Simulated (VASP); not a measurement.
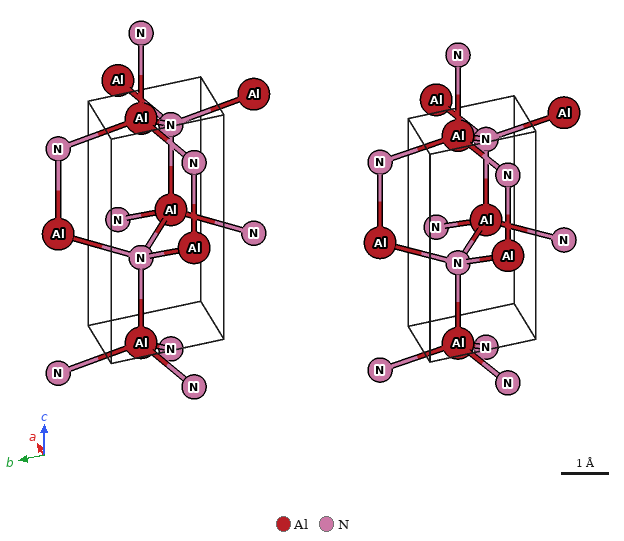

Two geometries of crystalline AlN (set up in P6_3mc), drawn at one scale. One is the start of a relaxation, the other its converged end. The picture is a ball-and-stick view of the cell of the calculation, seen from a free direction.

Level of theory: Kohn-Sham DFT of a periodic cell, PBE, VASP PAW PBE potentials, recommended in VASP. Set-up: plane-wave cutoff 200 eV; k-point mesh 12 × 12 × 6; occupations gaussian; smearing width 0.02 eV; no spin polarisation.

Question: Which one is relaxed?

Answer: The right one is the relaxed one. The run lets cell and atoms move. The energy falls by 1.859 eV per cell of the calculation in 20 geometry steps. The largest force component goes from 0.17 to 0.00036 eV/Å. The pressure goes from −68.72 to 0.00 GPa. The largest moves relative to the cell, 0.017 Å, are those of Al and N atoms. By element the largest moves are N 0.017 Å, Al 0.017 Å. The drawn cell changes as follows: a = b 3.113 → 2.927 Å (−6.0 %), c 4.981 → 4.613 Å (−7.4 %); the volume changes by −18.1 %. Near-neighbour distances that change, for instance: Al–N 1.894 → 1.768 Å, Al–N 1.893 → 1.787 Å. The space group stays P6_3mc (No. 186). At step 1 the optimiser overshot: the energy rose above the start, and later steps came back. The volume changes by over a tenth within one run on a fixed set of plane waves, so the end point should be relaxed again from the new cell.

Time and hardware: the PBE cell relaxation behind this (4 atoms in its input) took 18 s on 4 MPI ranks of Intel Xeon Platinum 8488C (Sapphire Rapids). The command was `mpirun -np 4 vasp_std > vasp.out`. The host was shared with other jobs.

A closer look at the VASP input:

There is a fault in the input of the VASP run above. ENCUT = 200 eV lies below the default cutoff (ENMAX) of the N potential. An incomplete basis shows most in the stress, where it acts as a false pressure (Pulay stress), and so also in a relaxed cell. The usual choice for stresses is about 1.3 times the largest ENMAX.

So the calculation was run again with this line in the INCAR, all else as before:

```
ENCUT = 520
```

|  | first run | second run |
| --- | --- | --- |
| relaxed volume per atom (Å³) | 8.56 | 10.63 |
| relaxed length of the first cell vector (Å) | 2.927 | 3.129 |
| relaxed length of the third cell vector (Å) | 4.613 | 5.016 |
| gap on the k mesh (eV) | 5.11 | 4.06 |

With the change the relaxed volume per atom grows by 2.07 Å³ (24 %) and the gap falls by 1.05 eV. As far as this setting goes, the second run's values are the better ones. The other settings and the input cell are as before, and weren't tested. The table's cell vectors are those of the input file, which needn't be the axes named or drawn above.

Both runs used VASP 6.6.1, the later one in a build with local bug fixes that don't change this comparison. The second took 51 s on one core of an Intel Xeon 6975P-C, on a shared host.
